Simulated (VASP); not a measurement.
## Geometry relaxation of ZnSe (part 2 of 2)

ZnSe (2 atoms in the cell); Kohn-Sham DFT of a periodic cell, PBE, VASP PAW PBE potentials, recommended, no spin polarisation (VASP 6.6.1); cutoff 200 eV, 10×10×10 k-mesh, Gaussian smearing of 0.02 eV. The structure derives from an entry of the Crystallography Open Database.

Geometry of the input (Å; fractional positions):
```
0.0000  2.7016  2.7016
2.7016  0.0000  2.7016
2.7016  2.7016  0.0000
Zn 0.0000  0.0000  0.0000
Se 0.2500  0.2500  0.2500
```

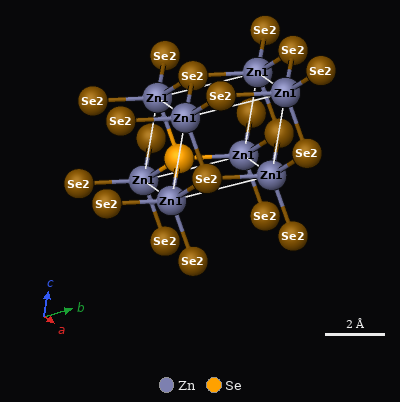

The geometry at step 2, counting from 0 (ball-and-stick view of the cell of the calculation, seen slightly off an axis; neighbours outside the cell are drawn fainter; atoms are numbered from 1 in the order of the input).

Parts of OUTCAR, continued
```
 k-point     2 :       0.1000    0.0000    0.0000
  band No.  band energies     occupation
      1     -11.2575      2.00000
      2      -4.8144      2.00000
      3      -4.8091      2.00000
      4      -4.8091      2.00000
      5      -4.3525      2.00000
      6      -4.3525      2.00000
      7       1.8383      2.00000
      8       2.7431      2.00000
      9       2.7431      2.00000
     10       5.5692      0.00000
     11       8.6775      0.00000
     12       8.8818      0.00000
     13       8.8819      0.00000

 k-point     3 :       0.2000    0.0000    0.0000
  band No.  band energies     occupation
      1     -11.0253      2.00000
      2      -4.7899      2.00000
      3      -4.7827      2.00000
      4      -4.7827      2.00000
      5      -4.3837      2.00000
      6      -4.3837      2.00000
      7       0.2028      2.00000
      8       2.4358      2.00000
      9       2.4358      2.00000
     10       6.0596      0.00000
     11       9.2804      0.00000
     12       9.2805      0.00000
     13       9.3186      0.00000

 k-point     4 :       0.3000    0.0000    0.0000
  band No.  band energies     occupation
      1     -10.7068      2.00000
      2      -4.7210      2.00000
      3      -4.7210      2.00000
      4      -4.6659      2.00000
      5      -4.3232      2.00000
      6      -4.3231      2.00000
      7      -1.3509      2.00000
      8       2.1225      2.00000
      9       2.1225      2.00000
     10       5.9568      0.00000
     11       9.4358      0.00000
     12       9.4359      0.00000
     13      10.6605      0.00000

 k-point     5 :       0.4000    0.0000    0.0000
  band No.  band energies     occupation
      1     -10.4166      2.00000
      2      -4.7007      2.00000
      3      -4.7006      2.00000
      4      -4.4006      2.00000
      5      -4.3030      2.00000
      6      -4.3029      2.00000
      7      -2.6243      2.00000
      8       1.8864      2.00000
      9       1.8865      2.00000
     10       5.7830      0.00000
     11       9.3358      0.00000
     12       9.3359      0.00000
     13      11.6603      0.00000

 [... the levels of 18 k-points are left out ...]

 k-point    24 :       0.4000    0.3000    0.0000
  band No.  band energies     occupation
      1     -10.2616      2.00000
      2      -4.7584      2.00000
      3      -4.5425      2.00000
      4      -4.5241      2.00000
      5      -4.2848      2.00000
      6      -4.2466      2.00000
      7      -1.6629      2.00000
      8       0.4138      2.00000
      9       0.6933      2.00000
     10       6.2598      0.00000
     11       7.1858      0.00000
     12      11.7479      0.00000
     13      12.6845      0.00000

 [... further k-points ...]

------------------------ aborting loop because EDIFF is reached ----------------------------------------

  FORCE on cell =-STRESS in cart. coord.  units (eV):
  Direction    XX          YY          ZZ          XY          YZ          ZX
  --------------------------------------------------------------------------------------
  -------------------------------------------------------------------------------------
  Total       -4.8131484     -4.8131484     -4.8131484      0.0000000      0.0000000     -0.0000000
  in kB     -195.5451313   -195.5451313   -195.5451313      0.0000000      0.0000000     -0.0000000
  external PRESSURE =    -195.5451313 kB  Pullay stress =       0.0000000 kB

 VOLUME and BASIS-vectors are now :
 -----------------------------------------------------------------------------
  energy-cutoff  :      200.00
  volume of cell :       39.44
      direct lattice vectors                 reciprocal lattice vectors
     0.000000000  2.701599350  2.701599350    -0.185075555  0.185075555  0.185075555
     2.701599350  0.000000000  2.701599350     0.185075555 -0.185075555  0.185075555
     2.701599350  2.701599350  0.000000000     0.185075555  0.185075555 -0.185075555

 POSITION                                       TOTAL-FORCE (eV/Angst)
 -----------------------------------------------------------------------------------
      0.00000      0.00000      0.00000         0.000000     -0.000000     -0.000000
      1.35080      1.35080      1.35080        -0.000000      0.000000      0.000000
 -----------------------------------------------------------------------------------
    total drift:                               -0.000010     -0.000010     -0.000010

  FREE ENERGIE OF THE ION-ELECTRON SYSTEM (eV)
  ---------------------------------------------------
  free  energy   TOTEN  =        -5.2463854493 eV

  energy  without entropy=       -5.2463854493  energy(sigma->0) =       -5.24638545

--------------------------------------- Ionic step        2  -------------------------------------------

 number of electron      18.0000060 magnetization

 E-fermi :   7.8591     XC(G=0): -11.8811

 val. band max:        7.6722454875   @ k =   0.0000   0.0000   0.0000
 cond. band min:       8.9905917008   @ k =   0.5000   0.5000   0.0000
 fundamental gap:      1.3183462133
 Fermi energy:         7.8591152867

 k-point     1 :       0.0000    0.0000    0.0000
  band No.  band energies     occupation
      1     -10.4873      2.00000
      2      -2.3734      2.00000
      3      -2.3734      2.00000
      4      -2.3734      2.00000
      5      -1.3934      2.00000
      6      -1.3934      2.00000
      7       7.6722      2.00000
      8       7.6722      2.00000
      9       7.6722      2.00000
     10      11.3384      0.00000
     11      12.7713      0.00000
     12      12.7713      0.00000
     13      12.7713      0.00000

 k-point     2 :       0.1000    0.0000    0.0000
  band No.  band energies     occupation
      1     -10.3418      2.00000
      2      -2.4016      2.00000
      3      -2.3464      2.00000
      4      -2.3464      2.00000
      5      -1.4006      2.00000
      6      -1.4006      2.00000
      7       6.2966      2.00000
      8       7.4065      2.00000
      9       7.4065      2.00000
     10      11.7641      0.00000
     11      13.1286      0.00000
     12      13.1286      0.00000
     13      13.3674      0.00000

 k-point     3 :       0.2000    0.0000    0.0000
  band No.  band energies     occupation
      1      -9.9283      2.00000
      2      -2.4620      2.00000
      3      -2.2807      2.00000
      4      -2.2807      2.00000
      5      -1.4077      2.00000
      6      -1.4077      2.00000
      7       3.9543      2.00000
      8       6.8333      2.00000
      9       6.8333      2.00000
     10      11.5837      0.00000
     11      13.7277      0.00000
     12      13.7277      0.00000
     13      15.0874      0.00000

 k-point     4 :       0.3000    0.0000    0.0000
  band No.  band energies     occupation
      1      -9.3310      2.00000
      2      -2.4844      2.00000
      3      -2.2129      2.00000
      4      -2.2129      2.00000
      5      -1.3888      2.00000
      6      -1.3888      2.00000
      7       1.7109      2.00000
      8       6.2644      2.00000
      9       6.2644      2.00000
     10      11.2763      0.00000
     11      13.7933      0.00000
     12      13.7933      0.00000
     13      16.3914      0.00000

 k-point     5 :       0.4000    0.0000    0.0000
  band No.  band energies     occupation
      1      -8.7418      2.00000
      2      -2.3663      2.00000
      3      -2.1751      2.00000
      4      -2.1751      2.00000
      5      -1.3525      2.00000
      6      -1.3525      2.00000
      7      -0.0697      2.00000
      8       5.8616      2.00000
      9       5.8616      2.00000
     10      11.0634      0.00000
     11      13.5231      0.00000
     12      13.5231      0.00000
     13      16.5388      0.00000

 [... the levels of 18 k-points are left out ...]

 k-point    24 :       0.4000    0.3000    0.0000
  band No.  band energies     occupation
      1      -8.4660      2.00000
      2      -2.7825      2.00000
      3      -1.8960      2.00000
      4      -1.8881      2.00000
      5      -1.4182      2.00000
      6      -1.2776      2.00000
      7       1.6892      2.00000
      8       3.3353      2.00000
      9       3.7443      2.00000
     10       9.9069      0.00000
     11      11.4092      0.00000
     12      18.2066      0.00000
     13      18.5601      0.00000

 [... further k-points ...]

------------------------ aborting loop because EDIFF is reached ----------------------------------------

  FORCE on cell =-STRESS in cart. coord.  units (eV):
  Direction    XX          YY          ZZ          XY          YZ          ZX
  --------------------------------------------------------------------------------------
  -------------------------------------------------------------------------------------
  Total       17.8676840     17.8676840     17.8676840      0.0000000      0.0000000      0.0000000
  in kB     1051.1771720   1051.1771720   1051.1771720      0.0000000      0.0000000      0.0000000
  external PRESSURE =    1051.1771720 kB  Pullay stress =       0.0000000 kB

 VOLUME and BASIS-vectors are now :
 -----------------------------------------------------------------------------
  energy-cutoff  :      200.00
  volume of cell :       27.23
      direct lattice vectors                 reciprocal lattice vectors
     0.000000000  2.387944946  2.387944946    -0.209385062  0.209385062  0.209385062
     2.387944946  0.000000000  2.387944946     0.209385062 -0.209385062  0.209385062
     2.387944946  2.387944946 -0.000000000     0.209385062  0.209385062 -0.209385062

 POSITION                                       TOTAL-FORCE (eV/Angst)
 -----------------------------------------------------------------------------------
      2.38794      2.38794      4.77589         0.000000      0.000000      0.000000
      1.19397      1.19397      1.19397        -0.000000     -0.000000     -0.000000
 -----------------------------------------------------------------------------------
    total drift:                                0.000031      0.000031      0.000028

  FREE ENERGIE OF THE ION-ELECTRON SYSTEM (eV)
  ---------------------------------------------------
  free  energy   TOTEN  =        -2.7485989251 eV

  energy  without entropy=       -2.7485989251  energy(sigma->0) =       -2.74859893

--------------------------------------- Ionic step        3  -------------------------------------------

 number of electron      18.0000161 magnetization

------------------------ aborting loop because EDIFF is reached ----------------------------------------

  FORCE on cell =-STRESS in cart. coord.  units (eV):
  Direction    XX          YY          ZZ          XY          YZ          ZX
  --------------------------------------------------------------------------------------
  -------------------------------------------------------------------------------------
  Total       -0.3783547     -0.3783547     -0.3783547     -0.0000000      0.0000000     -0.0000000
  in kB      -16.4141326    -16.4141326    -16.4141326     -0.0000000      0.0000000     -0.0000000
  external PRESSURE =     -16.4141326 kB  Pullay stress =       0.0000000 kB

 VOLUME and BASIS-vectors are now :
 -----------------------------------------------------------------------------
  energy-cutoff  :      200.00
  volume of cell :       36.93
      direct lattice vectors                 reciprocal lattice vectors
     0.000000000  2.643142529  2.643142529    -0.189168762  0.189168762  0.189168762
     2.643142529  0.000000000  2.643142529     0.189168762 -0.189168762  0.189168762
     2.643142529  2.643142529 -0.000000000     0.189168762  0.189168762 -0.189168762

 POSITION                                       TOTAL-FORCE (eV/Angst)
 -----------------------------------------------------------------------------------
      0.00000      0.00000     -0.00000        -0.000000     -0.000000      0.000000
      1.32157      1.32157      1.32157         0.000000      0.000000     -0.000000
 -----------------------------------------------------------------------------------
    total drift:                                0.000002      0.000002      0.000008

  FREE ENERGIE OF THE ION-ELECTRON SYSTEM (eV)
  ---------------------------------------------------
  free  energy   TOTEN  =        -5.4145216643 eV

  energy  without entropy=       -5.4145216643  energy(sigma->0) =       -5.41452166

--------------------------------------- Ionic step        4  -------------------------------------------

 number of electron      18.0000163 magnetization

 Free energy of the ion-electron system (eV)
  ---------------------------------------------------
  ext. energy  EPLUGINS =         0.00000000
  ---------------------------------------------------
  free energy    TOTEN  =        -5.41567018 eV

  energy without entropy =       -5.41567018  energy(sigma->0) =       -5.41567018

 E-fermi :   3.7919     XC(G=0): -10.3321

 val. band max:        3.6577360630   @ k =   0.0000   0.0000   0.0000
 cond. band min:       5.9382062519   @ k =   0.0000   0.0000   0.0000
 fundamental gap:      2.2804701889
 Fermi energy:         3.7919032503

 k-point     1 :       0.0000    0.0000    0.0000
  band No.  band energies     occupation
      1     -11.1845      2.00000
      2      -4.2708      2.00000
      3      -4.2708      2.00000
      4      -4.2708      2.00000
      5      -3.6942      2.00000
      6      -3.6942      2.00000
      7       3.6577      2.00000
      8       3.6577      2.00000
      9       3.6577      2.00000
     10       5.9382      0.00000
     11       9.3638      0.00000
     12       9.3638      0.00000
     13       9.3639      0.00000

 k-point     2 :       0.1000    0.0000    0.0000
  band No.  band energies     occupation
      1     -11.0899      2.00000
      2      -4.2733      2.00000
      3      -4.2589      2.00000
      4      -4.2589      2.00000
      5      -3.7181      2.00000
      6      -3.7181      2.00000
      7       2.5794      2.00000
      8       3.5070      2.00000
      9       3.5070      2.00000
     10       6.6439      0.00000
     11       9.4276      0.00000
     12       9.5938      0.00000
     13       9.5939      0.00000

 k-point     3 :       0.2000    0.0000    0.0000
  band No.  band energies     occupation
      1     -10.8263      2.00000
      2      -4.2613      2.00000
      3      -4.2246      2.00000
      4      -4.2246      2.00000
      5      -3.7394      2.00000
      6      -3.7394      2.00000
      7       0.8277      2.00000
      8       3.1585      2.00000
      9       3.1585      2.00000
     10       7.0306      0.00000
     11      10.0258      0.00000
     12      10.0258      0.00000
     13      10.2542      0.00000

 k-point     4 :       0.3000    0.0000    0.0000
  band No.  band energies     occupation
      1     -10.4609      2.00000
      2      -4.1666      2.00000
      3      -4.1666      2.00000
      4      -4.1602      2.00000
      5      -3.6966      2.00000
      6      -3.6966      2.00000
      7      -0.8507      2.00000
      8       2.8021      2.00000
      9       2.8022      2.00000
     10       6.8643      0.00000
     11      10.1714      0.00000
     12      10.1715      0.00000
     13      11.6903      0.00000

 k-point     5 :       0.4000    0.0000    0.0000
  band No.  band energies     occupation
      1     -10.1227      2.00000
      2      -4.1421      2.00000
      3      -4.1421      2.00000
      4      -3.8880      2.00000
      5      -3.6767      2.00000
      6      -3.6767      2.00000
      7      -2.2439      2.00000
      8       2.5378      2.00000
      9       2.5379      2.00000
     10       6.6738      0.00000
     11      10.0441      0.00000
     12      10.0441      0.00000
     13      12.5646      0.00000

 [... the levels of 18 k-points are left out ...]

 k-point    24 :       0.4000    0.3000    0.0000
  band No.  band energies     occupation
      1      -9.9461      2.00000
      2      -4.2932      2.00000
      3      -3.9682      2.00000
      4      -3.9583      2.00000
      5      -3.6681      2.00000
      6      -3.6209      2.00000
      7      -1.1158      2.00000
      8       0.8885      2.00000
      9       1.1931      2.00000
     10       6.8641      0.00000
     11       7.9463      0.00000
     12      12.8182      0.00000
     13      13.6901      0.00000

 [... further k-points ...]

------------------------ aborting loop because EDIFF is reached ----------------------------------------

  FORCE on cell =-STRESS in cart. coord.  units (eV):
  Direction    XX          YY          ZZ          XY          YZ          ZX
  --------------------------------------------------------------------------------------
  -------------------------------------------------------------------------------------
  Total        0.0013010      0.0013010      0.0013010      0.0000000      0.0000000     -0.0000000
  in kB        0.0567821      0.0567821      0.0567821      0.0000000      0.0000000     -0.0000000
  external PRESSURE =       0.0567821 kB  Pullay stress =       0.0000000 kB

 VOLUME and BASIS-vectors are now :
 -----------------------------------------------------------------------------
  energy-cutoff  :      200.00
  volume of cell :       36.71
      direct lattice vectors                 reciprocal lattice vectors
     0.000000000  2.637850685  2.637850685    -0.189548257  0.189548257  0.189548257
     2.637850685  0.000000000  2.637850685     0.189548257 -0.189548257  0.189548257
     2.637850685  2.637850685 -0.000000000     0.189548257  0.189548257 -0.189548257

 POSITION                                       TOTAL-FORCE (eV/Angst)
 -----------------------------------------------------------------------------------
      2.63785      2.63785      5.27570         0.000000      0.000000      0.000000
      1.31893      1.31893      1.31893        -0.000000     -0.000000     -0.000000
 -----------------------------------------------------------------------------------
    total drift:                                0.000002      0.000002      0.000007

  FREE ENERGIE OF THE ION-ELECTRON SYSTEM (eV)
  ---------------------------------------------------
  free  energy   TOTEN  =        -5.4156701833 eV

  energy  without entropy=       -5.4156701833  energy(sigma->0) =       -5.41567018

 reached required accuracy - stopping structural energy minimisation
```

CONTCAR
```
ZnSe
   1.00000000000000
     0.0000000000000000    2.6378506847575802    2.6378506847575802
     2.6378506847575802    0.0000000000000000    2.6378506847575802
     2.6378506847575802    2.6378506847575802   -0.0000000000000000
  Zn              Se
     1     1
Direct
     1.0000000000000000    1.0000000000000000    0.0000000000000000
     0.2500000000000000    0.2500000000000000    0.2500000000000000

  0.00000000E+00  0.00000000E+00  0.00000000E+00
  0.00000000E+00  0.00000000E+00  0.00000000E+00
```

Trajectory as extended XYZ (Å, eV, eV/Å), 4 frames, from step=0 to step=3
```
2
Lattice="0.0000 2.7016 2.7016 2.7016 0.0000 2.7016 2.7016 2.7016 0.0000" Properties=species:S:1:pos:R:3:forces:R:3 step=0 energy=-5.24639
Zn    0.0000    0.0000    0.0000    0.0000   0.0000   0.0000
Se    1.3508    1.3508    1.3508    0.0000   0.0000   0.0000
2
Lattice="0.0000 2.3879 2.3879 2.3879 0.0000 2.3879 2.3879 2.3879 -0.0000" Properties=species:S:1:pos:R:3:forces:R:3 step=1 energy=-2.74860
Zn    2.3879    2.3879    4.7759    0.0000   0.0000   0.0000
Se    1.1940    1.1940    1.1940    0.0000   0.0000   0.0000
2
Lattice="0.0000 2.6431 2.6431 2.6431 0.0000 2.6431 2.6431 2.6431 -0.0000" Properties=species:S:1:pos:R:3:forces:R:3 step=2 energy=-5.41452
Zn    0.0000    0.0000    0.0000    0.0000   0.0000   0.0000
Se    1.3216    1.3216    1.3216    0.0000   0.0000   0.0000
2
Lattice="0.0000 2.6379 2.6379 2.6379 0.0000 2.6379 2.6379 2.6379 -0.0000" Properties=species:S:1:pos:R:3:forces:R:3 step=3 energy=-5.41567
Zn    2.6379    2.6379    5.2757    0.0000   0.0000   0.0000
Se    1.3189    1.3189    1.3189    0.0000   0.0000   0.0000
```

Key numbers

| quantity | value |
| --- | --- |
| outcome | converged |
| space group (tolerance 0.01 Å) | F-43m (216) |
| electrons treated | 18 |
| free energy | −5.4157 eV |
| gap on the k-point mesh | 2.28 eV |
| pressure | 0.01 GPa |
| final volume | 36.71 Å³ |
| largest force (length of the vector) at the end | under 0.001 eV/Å |
| final cell | a = 3.730 Å, b = 3.730 Å, c = 3.730 Å, α = 60.00°, β = 60.00°, γ = 60.00° |
| wall time | 28 s |
| peak memory | 0.09 GiB |

Remarks

The volume changed by more than 5 % on the plane waves of the start, so the result carries a basis error; a second relaxation from the end is advised.

Hardware: one MPI rank of AMD EPYC 7R13 (Zen 3). The host was shared with other jobs.

Checking the settings:

A setting needs another look in the VASP run above. ENCUT = 200 eV lies below the default cutoff (ENMAX) of the Zn potential. An incomplete basis shows most in the stress, where it acts as a false pressure (Pulay stress), and so also in a relaxed cell. The usual choice for stresses is about 1.3 times the largest ENMAX.

So the calculation was run again with this line in the INCAR, all else as before:

```
ENCUT = 360
```

|  | first run | second run |
| --- | --- | --- |
| relaxed volume per atom (Å³) | 18.35 | 23.61 |
| relaxed length of the first cell vector (Å) | 3.730 | 4.057 |
| gap on the k mesh (eV) | 2.28 | 1.14 |

With the change the relaxed volume per atom grows by 5.26 Å³ (29 %) and the gap falls by 1.14 eV. As far as this setting goes, the second run's values are the better ones. But the second run ends far from its input cell, whose plane waves it kept, so it should be relaxed again from there. The other settings and the input cell are as before, and weren't tested.

Both runs used VASP 6.6.1, the later one in a build with local bug fixes that don't change this comparison. The second took 46 s on one core of an Intel Xeon Platinum 8375C, on a shared host.

Launch command:

```sh
cat potpaw_PBE.64/Zn/POTCAR potpaw_PBE.64/Se/POTCAR > POTCAR
mpirun -np 1 vasp_std > vasp.out
```
